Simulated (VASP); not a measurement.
The system is Mg2Al2Se5.

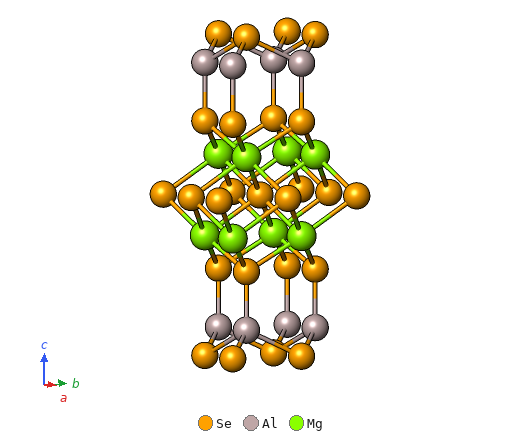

The structure (selenium orange, aluminium light grey, magnesium green). 2×2×1 cells are drawn. Some periodic images of atoms are drawn too.

The cell holds 9 atoms: 5 Se, 2 Al and 2 Mg. Cell: a = 3.887 Å, b = 3.887 Å, c = 27.685 Å, α = 90.0°, β = 90.0°, γ = 120.0°. It derives from Mg2Al2Se5. Vacuum lies along c.

```
Se Al Mg
1.0
     3.88729    0.00000    0.00000
    -1.94364    3.36649    0.00000
     0.00000    0.00000   27.68490
Se Al Mg
5 2 2
Direct
  0.33333 0.66667 0.72556
  0.66667 0.33333 0.60536
  0.00000 0.00000 0.50000
  0.33333 0.66667 0.39464
  0.66667 0.33333 0.27444
  0.66667 0.33333 0.68791
  0.33333 0.66667 0.31209
  0.33333 0.66667 0.55612
  0.66667 0.33333 0.44388
```

Level of theory: LDA; plane waves and PAW (Se, Al, Mg), in VASP 6.6.1. Run with PAW datasets (Se, Al, Mg), PAW release LDA 64, 9×9×1 k-mesh, ENCUT 300 eV, ISMEAR 0, SIGMA 0.05 eV. Semilocal band edges put the ionisation potential too low and the gap too small. The cell in the plane was kept as given and was not relaxed here.

**Question.** Predict the electronic bands.

The 40 valence electrons fill 20 bands exactly, which allows a gap. On this path the gap is direct, 1.24 eV, with the valence top at Γ and the conduction bottom at Γ.

The electronic bands at the labelled points (eV, zero at the valence-band top; v1 is the highest filled band, c1 the lowest empty one):

| point | v4 | v3 | v2 | v1 | c1 | c2 | c3 | c4 |
| --- | --- | --- | --- | --- | --- | --- | --- | --- |
| Γ | -0.27 | -0.27 | 0.00 | 0.00 | 1.24 | 1.42 | 3.31 | 3.99 |
| M | -1.67 | -1.01 | -0.98 | -0.46 | 1.61 | 1.70 | 2.33 | 3.03 |
| K | -2.46 | -1.73 | -1.73 | -0.82 | 3.20 | 3.39 | 3.39 | 3.52 |
| Γ | -0.27 | -0.27 | 0.00 | 0.00 | 1.24 | 1.42 | 3.31 | 3.99 |

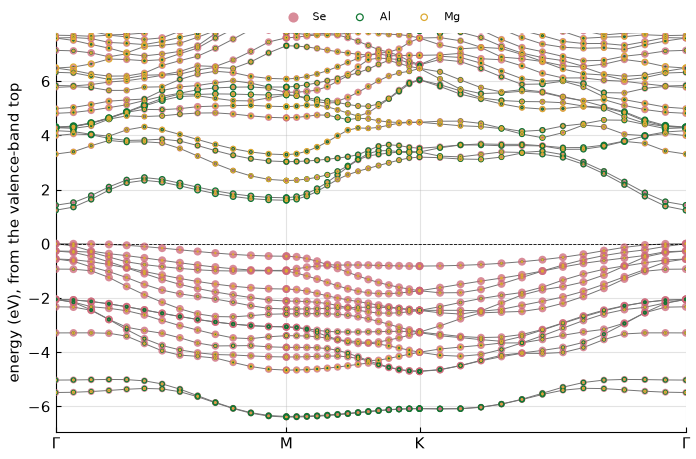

Electronic bands along the path; dots are coloured as in the legend, and their area grows with the weight.

Wall times in the study that this comes from, which may hold more runs than are used here (VASP, LDA, Mg2Al2Se5, 9 atoms, cutoff 300 eV), all on 4 MPI ranks of AMD EPYC 9R45 (Zen 5), shared host:

| run | k-mesh | runs | wall time |
| --- | --- | --- | --- |
| relaxation of atoms | 9×9×1 | 1 | 33 s |
| SCF, bands and DOS | 9×9×1 | 1 | 25 s |
| partial density | 9×9×1 | 2 | 1.2 s each |
| SCF (altered settings) | 6×6×1 | 1 | 6.2 s |

[Lines on the potential files, build, host, timing and source positions are cut from VASP's logs without a mark.]

[Logs are printed without paths, hosts, clocks, repeated set-up lines and the standing remarks that a program may print on its own settings, such as how far it seeks lower states.]

[Hosts, paths, dates, database ids (printed as entryN), source tags and the programs' standing remarks are cut or masked in the printed files.]

[Runs that stopped without an error message from VASP are left out.]

[In band tables of VASP the shares of atoms and orbitals are scaled to a sum of 1 inside the atoms' spheres.]
